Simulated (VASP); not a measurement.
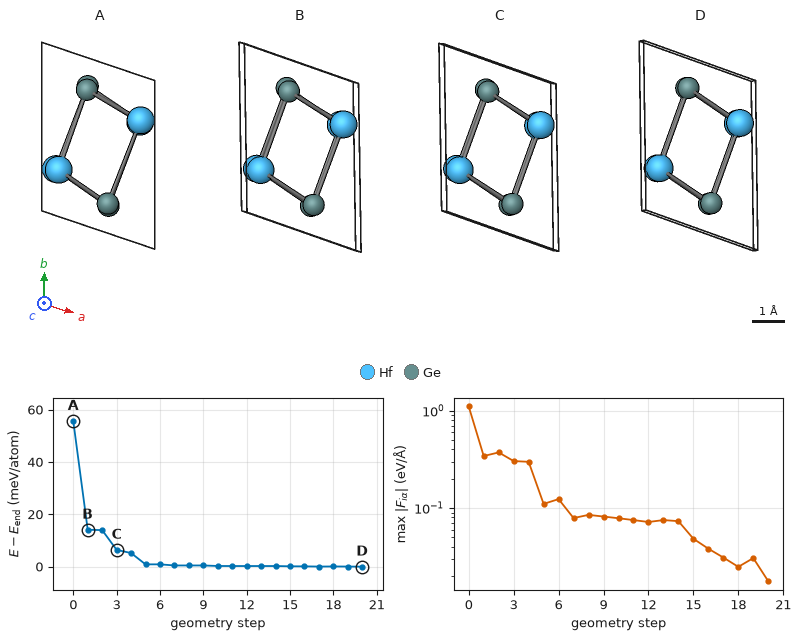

Frames of a relaxation of solid HfGe (a generated structure, set up in P1), marked on the history of the run. A ball-and-stick model of the cell of the calculation, reduced to other axes, seen along the c axis. Lengths and directions refer to the drawn axes.

The run lets cell and atoms move.

Level of theory: Kohn-Sham DFT of a periodic cell, PBE, VASP PAW PBE potentials, recommended in VASP 6.6.1.

Input file:
```
SYSTEM = HfGe
ALGO = Fast ; EDIFF = 1E-5
EDIFFG = -0.03 ; ENCUT = 520
GGA = PE ; IBRION = 2
ISIF = 3 ; ISMEAR = 0
ISYM = 0 ; KPAR = 4
LASPH = .TRUE. ; LCHARG = .FALSE.
LREAL = Auto ; LWAVE = .FALSE.
NELM = 80 ; NSW = 110
PREC = Normal ; SIGMA = 0.15
```

Launched with:
```bash
cat potpaw_PBE.64/Hf_pv/POTCAR potpaw_PBE.64/Ge_d/POTCAR > POTCAR
mpirun -np 4 vasp_std > vasp.out
```

### Describe the path.

A Hf atom moves most relative to the cell: 0.11 Å roughly along [−2 −3 1]. By element the largest moves are Hf 0.11 Å, Ge 0.10 Å. Cell: a 3.778 → 3.762 Å (−0.4 %), b 5.333 → 5.368 Å (+0.6 %), c 7.748 → 7.821 Å (+0.9 %), α 90.4° → 90.0°, β 91.8° → 90.0°, γ 108.7° → 110.5°. Volume +0.1 %. Among the contacts that change: Hf–Hf 3.681 → 3.484 Å, Ge–Hf 2.597 → 2.762 Å, Hf–Hf 3.303 → 3.454 Å, Ge–Hf 2.845 → 2.697 Å. Within 0.06 Å the space group is P1 at the start and Cmcm at the end; at a tighter tolerance it can be lower. The energy falls by 55.7 meV per atom in 20 geometry steps. Largest force component: 1.1 eV/Å at the start, 0.018 eV/Å at the end. Pressure: 1.45 GPa at the start and −0.09 GPa at the end. From step 0 to 1: a Hf atom moves most (0.06 Å), volume +2.4 %, energy −41.6 meV per atom. From step 1 to 3: a Ge atom moves most (0.03 Å), volume −3.9 %, energy −7.7 meV per atom. From step 3 to 20: a Ge atom moves most (0.04 Å), volume +1.8 %, energy −6.4 meV per atom.

| step | E − E(0), meV/atom | largest force component, eV/Å | pressure, GPa | volume, Å³/atom |
| --- | --- | --- | --- | --- |
| 0 | 0.00 | 1.1049 | 1.45 | 18.472 |
| 1 | -41.55 | 0.3422 | -2.49 | 18.906 |
| 2 | -41.69 | 0.3728 | -2.66 | 18.880 |
| 3 | -49.24 | 0.3039 | 2.48 | 18.166 |
| 4 | -50.46 | 0.2985 | 0.88 | 18.361 |
| 5 | -54.78 | 0.1103 | 0.61 | 18.442 |
| 6 | -54.78 | 0.1236 | 0.29 | 18.445 |
| 7 | -55.20 | 0.0789 | -0.54 | 18.539 |
| 8 | -55.20 | 0.0851 | -0.27 | 18.532 |
| 9 | -55.21 | 0.0818 | -0.49 | 18.537 |
| 10 | -55.40 | 0.0786 | 0.15 | 18.451 |
| 11 | -55.42 | 0.0752 | -0.12 | 18.472 |
| 12 | -55.42 | 0.0719 | 0.01 | 18.468 |
| 13 | -55.42 | 0.0753 | 0.06 | 18.469 |
| 14 | -55.42 | 0.0733 | 0.00 | 18.471 |
| 15 | -55.53 | 0.0484 | 0.13 | 18.451 |
| 16 | -55.55 | 0.0382 | 0.16 | 18.437 |
| 17 | -55.63 | 0.0310 | 0.06 | 18.477 |
| 18 | -55.59 | 0.0249 | -0.18 | 18.517 |
| 19 | -55.62 | 0.0306 | -0.16 | 18.500 |
| 20 | -55.67 | 0.0177 | -0.09 | 18.491 |

Cost: the PBE cell relaxation behind this (8 atoms in its input) needed 16 min (wall time) on 4 MPI ranks of Intel Xeon Platinum 8488C (Sapphire Rapids). The host was shared with other jobs.

Refining the calculation:

The output of the VASP run above holds a warning:

```
You have a (more or less) 'small supercell' and for smaller cells
it is recommended to use the reciprocal-space projection scheme!
The real-space optimization is not efficient for small cells and it
is also less accurate ...
Therefore, set LREAL=.FALSE. in the INCAR file.
```

LREAL = Auto evaluates the projectors on a real-space grid. That approximation is meant to save time in large cells, and LREAL = .FALSE. avoids its error.

The run was repeated with this line in the INCAR, and nothing else changed:

```
LREAL = .FALSE.
```

The warning no longer appears.

|  | first run | second run |
| --- | --- | --- |
| relaxed volume per atom (Å³) | 18.49 | 18.44 |
| relaxed length of the first cell vector (Å) | 5.368 | 5.366 |
| relaxed length of the third cell vector (Å) | 7.821 | 7.811 |

Here the values hardly move, which could only be known by checking. The table's cell vectors are those of the input file, which needn't be the axes named or drawn above.

Both runs used VASP 6.6.1, the later one in a build with local bug fixes. The second took 89 min on one core of an Intel Xeon Platinum 8375C, on a shared host.
